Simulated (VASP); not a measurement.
# WSi₂: geometry relaxation (part 3 of 3)

Continued. System: WSi₂ (I4/mmm, 3 atoms in the cell). Method: Kohn-Sham DFT of a periodic cell, PBE, VASP PAW PBE potentials, recommended, no spin polarisation (VASP 6.6.1); cutoff 200 eV, 18×18×18 k-mesh, Gaussian smearing of 0.1 eV. The structure derives from an entry of the Crystallography Open Database.

Geometry of the input (Å; fractional positions):
```
-1.6069  1.6069  3.9150
1.6069  -1.6069  3.9150
1.6069  1.6069  -3.9150
Si 0.3347  0.3347  0.0000
Si 0.6653  0.6653  -0.0000
W  0.0000  0.0000  0.0000
```

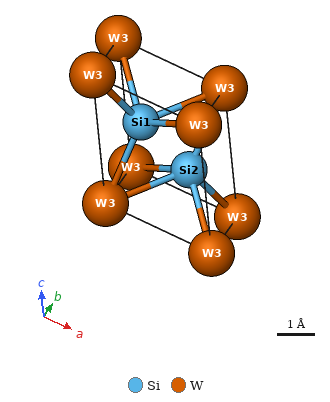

Figure 1. The geometry at step 4, counting from 0 (ball-and-stick view of the reduced cell, seen slightly off an axis; atoms are numbered from 1 in the order of the input).

Parts of OUTCAR, continued:
```
 -----------------------------------------------------------------------------
  energy-cutoff  :      200.00
  volume of cell :       40.47
      direct lattice vectors                 reciprocal lattice vectors
    -1.606822515  1.606822515  3.918516293     0.000000000  0.311173135  0.127599316
     1.606822515 -1.606822515  3.918516293     0.311173135  0.000000000  0.127599316
     1.606822515  1.606822515 -3.918516293     0.311173135  0.311173135  0.000000000

 POSITION                                       TOTAL-FORCE (eV/Angst)
 -----------------------------------------------------------------------------------
      0.00000      0.00000      2.62043        -0.000000     -0.000000     -0.002785
      0.00000      0.00000      5.21660         0.000000      0.000000      0.002785
      0.00000      0.00000     -0.00000        -0.000000     -0.000000      0.000000
 -----------------------------------------------------------------------------------
    total drift:                               -0.000000     -0.000000      0.000000

  FREE ENERGIE OF THE ION-ELECTRON SYSTEM (eV)
  ---------------------------------------------------
  free  energy   TOTEN  =       -24.6945790040 eV

  energy  without entropy=      -24.6936642005  energy(sigma->0) =      -24.69412160

--------------------------------------- Ionic step        6  -------------------------------------------

 number of electron      22.0000003 magnetization

------------------------ aborting loop because EDIFF is reached ----------------------------------------

  FORCE on cell =-STRESS in cart. coord.  units (eV):
  Direction    XX          YY          ZZ          XY          YZ          ZX
  --------------------------------------------------------------------------------------
  -------------------------------------------------------------------------------------
  Total        0.0132295      0.0132295     -0.0067540      0.0000000      0.0000000      0.0000000
  in kB        0.5237563      0.5237563     -0.2673914      0.0000000      0.0000000      0.0000000
  external PRESSURE =       0.2600404 kB  Pullay stress =       0.0000000 kB

 VOLUME and BASIS-vectors are now :
 -----------------------------------------------------------------------------
  energy-cutoff  :      200.00
  volume of cell :       40.47
      direct lattice vectors                 reciprocal lattice vectors
    -1.606834235  1.606834235  3.918527006     0.000000000  0.311170866  0.127598967
     1.606834235 -1.606834235  3.918527006     0.311170866  0.000000000  0.127598967
     1.606834235  1.606834235 -3.918527006     0.311170866  0.311170866  0.000000000

 POSITION                                       TOTAL-FORCE (eV/Angst)
 -----------------------------------------------------------------------------------
      0.00000      0.00000      2.62046        -0.000000     -0.000000     -0.003266
      0.00000      0.00000      5.21659         0.000000      0.000000      0.003266
      0.00000      0.00000     -0.00000         0.000000      0.000000     -0.000000
 -----------------------------------------------------------------------------------
    total drift:                               -0.000000      0.000000      0.000000

  FREE ENERGIE OF THE ION-ELECTRON SYSTEM (eV)
  ---------------------------------------------------
  free  energy   TOTEN  =       -24.6945789116 eV

  energy  without entropy=      -24.6936644119  energy(sigma->0) =      -24.69412166

--------------------------------------- Ionic step        7  -------------------------------------------

 number of electron      22.0000003 magnetization

------------------------ aborting loop because EDIFF is reached ----------------------------------------

  FORCE on cell =-STRESS in cart. coord.  units (eV):
  Direction    XX          YY          ZZ          XY          YZ          ZX
  --------------------------------------------------------------------------------------
  -------------------------------------------------------------------------------------
  Total       -0.0087122     -0.0087122     -0.0012436      0.0000000     -0.0000000     -0.0000000
  in kB       -0.3448524     -0.3448524     -0.0492244      0.0000000     -0.0000000     -0.0000000
  external PRESSURE =      -0.2463097 kB  Pullay stress =       0.0000000 kB

 VOLUME and BASIS-vectors are now :
 -----------------------------------------------------------------------------
  energy-cutoff  :      200.00
  volume of cell :       40.48
      direct lattice vectors                 reciprocal lattice vectors
    -1.607066302  1.607066302  3.918113808     0.000000000  0.311125931  0.127612424
     1.607066302 -1.607066302  3.918113808     0.311125931  0.000000000  0.127612424
     1.607066302  1.607066302 -3.918113808     0.311125931  0.311125931  0.000000000

 POSITION                                       TOTAL-FORCE (eV/Angst)
 -----------------------------------------------------------------------------------
      0.00000      0.00000      2.61993        -0.000000     -0.000000      0.002528
      1.60707      1.60707      1.29819         0.000000      0.000000     -0.002528
      0.00000      0.00000      7.83623        -0.000000     -0.000000     -0.000000
 -----------------------------------------------------------------------------------
    total drift:                               -0.000000      0.000000     -0.000000

  FREE ENERGIE OF THE ION-ELECTRON SYSTEM (eV)
  ---------------------------------------------------
  free  energy   TOTEN  =       -24.6945795442 eV

  energy  without entropy=      -24.6936639921  energy(sigma->0) =      -24.69412177

--------------------------------------- Ionic step        8  -------------------------------------------

 number of electron      22.0000003 magnetization

 Free energy of the ion-electron system (eV)
  ---------------------------------------------------
  ext. energy  EPLUGINS =         0.00000000
  ---------------------------------------------------
  free energy    TOTEN  =       -24.69458039 eV

  energy without entropy =      -24.69366535  energy(sigma->0) =      -24.69412287

 E-fermi :  11.9767     XC(G=0): -12.5279

 val. band max:       11.9471840550   @ k =  -0.3889   0.5000   0.3333
 cond. band min:      12.0129943222   @ k =  -0.3889  -0.4444   0.3889
 fundamental gap:      0.0658102672
 Fermi energy:        11.9766790928

 k-point     1 :       0.0000    0.0000    0.0000
  band No.  band energies     occupation
      1     -61.8928      2.00000
      2     -26.1711      2.00000
      3     -26.1498      2.00000
      4     -26.1498      2.00000
      5      -2.1241      2.00000
      6       5.1102      2.00000
      7       8.2016      2.00000
      8       8.6430      2.00000
      9       9.1080      2.00000
     10       9.1080      2.00000
     11      12.6353      0.00000
     12      14.6963      0.00000
     13      14.9429      0.00000
     14      15.0603      0.00000
     15      15.0603      0.00000

 k-point     2 :       0.0556   -0.0000    0.0000
  band No.  band energies     occupation
      1     -61.8925      2.00000
      2     -26.1706      2.00000
      3     -26.1565      2.00000
      4     -26.1492      2.00000
      5      -2.0650      2.00000
      6       5.1152      2.00000
      7       8.0064      2.00000
      8       8.6461      2.00000
      9       9.1481      2.00000
     10       9.1930      2.00000
     11      12.3778      0.00000
     12      14.5329      0.00000
     13      14.8225      0.00000
     14      15.1231      0.00000
     15      15.3563      0.00000

 k-point     3 :       0.1111   -0.0000    0.0000
  band No.  band energies     occupation
      1     -61.8916      2.00000
      2     -26.1757      2.00000
      3     -26.1691      2.00000
      4     -26.1474      2.00000
      5      -1.8893      2.00000
      6       5.1213      2.00000
      7       7.5796      2.00000
      8       8.6335      2.00000
      9       9.2695      2.00000
     10       9.3369      2.00000
     11      11.8427      1.94186
     12      14.0621      0.00000
     13      14.4623      0.00000
     14      15.6003      0.00000
     15      15.9638      0.00000

 k-point     4 :       0.1667    0.0000    0.0000
  band No.  band energies     occupation
      1     -61.8908      2.00000
      2     -26.2050      2.00000
      3     -26.1669      2.00000
      4     -26.1447      2.00000
      5      -1.6008      2.00000
      6       5.0927      2.00000
      7       7.0982      2.00000
      8       8.5434      2.00000
      9       9.4487      2.00000
     10       9.4564      2.00000
     11      11.2587      2.00000
     12      13.5515      0.00000
     13      14.2200      0.00000
     14      16.1752      0.00000
     15      16.4186      0.00000

 k-point     5 :       0.2222    0.0000   -0.0000
  band No.  band energies     occupation
      1     -61.8898      2.00000
      2     -26.2407      2.00000
      3     -26.1641      2.00000
      4     -26.1414      2.00000
      5      -1.2056      2.00000
      6       4.9566      2.00000
      7       6.6934      2.00000
      8       8.3136      2.00000
      9       9.5118      2.00000
     10       9.6712      2.00000
     11      10.7791      2.00000
     12      13.2717      0.00000
     13      14.1359      0.00000
     14      16.4565      0.00000
     15      16.5267      0.00000

 [... the levels of 18 k-points are left out ...]

 k-point    24 :      -0.2222    0.0556    0.0000
  band No.  band energies     occupation
      1     -61.8894      2.00000
      2     -26.2399      2.00000
      3     -26.1629      2.00000
      4     -26.1479      2.00000
      5      -1.2167      2.00000
      6       5.2295      2.00000
      7       6.5806      2.00000
      8       8.3524      2.00000
      9       9.0999      2.00000
     10       9.8280      2.00000
     11      10.5685      2.00000
     12      13.5809      0.00000
     13      14.2290      0.00000
     14      16.4072      0.00000
     15      16.5270      0.00000

 [... further k-points ...]

------------------------ aborting loop because EDIFF is reached ----------------------------------------

  FORCE on cell =-STRESS in cart. coord.  units (eV):
  Direction    XX          YY          ZZ          XY          YZ          ZX
  --------------------------------------------------------------------------------------
  -------------------------------------------------------------------------------------
  Total       -0.0003249     -0.0003249     -0.0040256      0.0000000      0.0000000      0.0000000
  in kB       -0.0128629     -0.0128629     -0.1593592      0.0000000      0.0000000      0.0000000
  external PRESSURE =      -0.0616950 kB  Pullay stress =       0.0000000 kB

 VOLUME and BASIS-vectors are now :
 -----------------------------------------------------------------------------
  energy-cutoff  :      200.00
  volume of cell :       40.47
      direct lattice vectors                 reciprocal lattice vectors
    -1.606957746  1.606957746  3.918307093     0.000000000  0.311146949  0.127606129
     1.606957746 -1.606957746  3.918307093     0.311146949  0.000000000  0.127606129
     1.606957746  1.606957746 -3.918307093     0.311146949  0.311146949  0.000000000

 POSITION                                       TOTAL-FORCE (eV/Angst)
 -----------------------------------------------------------------------------------
      0.00000      0.00000      2.62018         0.000000      0.000000     -0.000074
      0.00000      0.00000      5.21644        -0.000000     -0.000000      0.000074
      0.00000      0.00000     -0.00000        -0.000000      0.000000     -0.000000
 -----------------------------------------------------------------------------------
    total drift:                               -0.000000      0.000000     -0.000000

  FREE ENERGIE OF THE ION-ELECTRON SYSTEM (eV)
  ---------------------------------------------------
  free  energy   TOTEN  =       -24.6945803921 eV

  energy  without entropy=      -24.6936653544  energy(sigma->0) =      -24.69412287

 reached required accuracy - stopping structural energy minimisation
```

CONTCAR:
```
Si2W
   1.00000000000000
    -1.6069577456009441    1.6069577456009441    3.9183070934418600
     1.6069577456009441   -1.6069577456009441    3.9183070934418600
     1.6069577456009441    1.6069577456009441   -3.9183070934418600
  Si              W
     2     1
Direct
     0.3343506142011238    0.3343506142011238    0.0000000000000000
     0.6656493857988762    0.6656493857988762    0.0000000000000000
     0.0000000000000000    0.0000000000000000    0.0000000000000000

  0.00000000E+00  0.00000000E+00  0.00000000E+00
  0.00000000E+00  0.00000000E+00  0.00000000E+00
  0.00000000E+00  0.00000000E+00  0.00000000E+00
```

Trajectory as extended XYZ (Å, eV, eV/Å), 8 frames, from step=0 to step=7:
```
3
Lattice="-1.6069 1.6069 3.9150 1.6069 -1.6069 3.9150 1.6069 1.6069 -3.9150" Properties=species:S:1:pos:R:3:forces:R:3 step=0 energy=-24.69436
Si    0.0000    0.0000    2.6207    0.0000   0.0000  -0.0604
Si    0.0000    0.0000    5.2092    0.0000   0.0000   0.0604
W     0.0000    0.0000    0.0000    0.0000   0.0000   0.0000
3
Lattice="-1.6080 1.6080 3.9239 1.6080 -1.6080 3.9239 1.6080 1.6080 -3.9239" Properties=species:S:1:pos:R:3:forces:R:3 step=1 energy=-24.69429
Si    1.6080    1.6080   -1.3002    0.0000   0.0000   0.0109
Si    1.6080    1.6080    1.3002    0.0000   0.0000  -0.0109
W     0.0000    0.0000    7.8478    0.0000   0.0000   0.0000
3
Lattice="-1.6074 1.6074 3.9191 1.6074 -1.6074 3.9191 1.6074 1.6074 -3.9191" Properties=species:S:1:pos:R:3:forces:R:3 step=2 energy=-24.69453
Si    0.0000    0.0000    2.6221    0.0000   0.0000  -0.0273
Si    0.0000    0.0000    5.2160    0.0000   0.0000   0.0273
W     0.0000    0.0000    0.0000    0.0000   0.0000   0.0000
3
Lattice="-1.6066 1.6066 3.9184 1.6066 -1.6066 3.9184 1.6066 1.6066 -3.9184" Properties=species:S:1:pos:R:3:forces:R:3 step=3 energy=-24.69457
Si    0.0000    0.0000    2.6199    0.0000   0.0000   0.0048
Si    1.6066    1.6066    1.2984    0.0000   0.0000  -0.0048
W     0.0000    0.0000    7.8367    0.0000   0.0000   0.0000
3
Lattice="-1.6068 1.6068 3.9185 1.6068 -1.6068 3.9185 1.6068 1.6068 -3.9185" Properties=species:S:1:pos:R:3:forces:R:3 step=4 energy=-24.69458
Si    0.0000    0.0000    2.6204    0.0000   0.0000  -0.0028
Si    0.0000    0.0000    5.2166    0.0000   0.0000   0.0028
W     0.0000    0.0000    0.0000    0.0000   0.0000   0.0000
3
Lattice="-1.6068 1.6068 3.9185 1.6068 -1.6068 3.9185 1.6068 1.6068 -3.9185" Properties=species:S:1:pos:R:3:forces:R:3 step=5 energy=-24.69458
Si    0.0000    0.0000    2.6205    0.0000   0.0000  -0.0033
Si    0.0000    0.0000    5.2166    0.0000   0.0000   0.0033
W     0.0000    0.0000    0.0000    0.0000   0.0000   0.0000
3
Lattice="-1.6071 1.6071 3.9181 1.6071 -1.6071 3.9181 1.6071 1.6071 -3.9181" Properties=species:S:1:pos:R:3:forces:R:3 step=6 energy=-24.69458
Si    0.0000    0.0000    2.6199    0.0000   0.0000   0.0025
Si    1.6071    1.6071    1.2982    0.0000   0.0000  -0.0025
W     0.0000    0.0000    7.8362    0.0000   0.0000   0.0000
3
Lattice="-1.6070 1.6070 3.9183 1.6070 -1.6070 3.9183 1.6070 1.6070 -3.9183" Properties=species:S:1:pos:R:3:forces:R:3 step=7 energy=-24.69458
Si    0.0000    0.0000    2.6202    0.0000   0.0000  -0.0001
Si    0.0000    0.0000    5.2164    0.0000   0.0000   0.0001
W     0.0000    0.0000    0.0000    0.0000   0.0000   0.0000
```

Results in brief:

- outcome: converged
- space group (tolerance 0.01 Å): I4/mmm (139)
- electrons treated: 22
- free energy: −24.6946 eV
- Fermi energy: 11.977 eV
- gap on the k-point mesh: none (metallic)
- pressure: −0.01 GPa
- final volume: 40.47 Å³
- largest force (length of the vector) at the end: under 0.001 eV/Å
- final cell: a = 4.530 Å, b = 4.530 Å, c = 4.530 Å, α = 138.44°, β = 138.44°, γ = 60.23°
- hardware: 1 thread of Intel Xeon (Sapphire Rapids), 256 GiB of memory available, shared host
- wall time: 3.9 min
- peak memory: 0.2 GiB

Remarks:

Spin–orbit coupling is left out, which matters for W.

A closer look at the VASP input:

A setting needs another look in the VASP run above. ENCUT = 200 eV lies below the default cutoff (ENMAX) of the Si potential. An incomplete basis shows most in the stress, where it acts as a false pressure (Pulay stress), and so also in a relaxed cell. The usual choice for stresses is about 1.3 times the largest ENMAX.

The run was repeated with this line in the INCAR, and nothing else changed:

```
ENCUT = 320
```

|  | first run | second run |
| --- | --- | --- |
| relaxed volume per atom (Å³) | 13.49 | 13.65 |
| relaxed length of the first cell vector (Å) | 4.530 | 4.546 |

With the change the relaxed volume per atom grows by 0.16 Å³ (1.2 %). As far as this setting goes, the second run's values are the better ones. The other settings and the input cell are as before, and weren't tested.

Both runs used VASP 6.6.1, the later one in a build with local bug fixes that don't change this comparison. The second took 11 min on one core of an Intel Xeon Platinum 8375C, on a shared host.

The calculation was launched with:

```sh
cat potpaw_PBE.64/Si/POTCAR potpaw_PBE.64/W_sv/POTCAR > POTCAR
mpirun -np 1 vasp_std > vasp.out
```
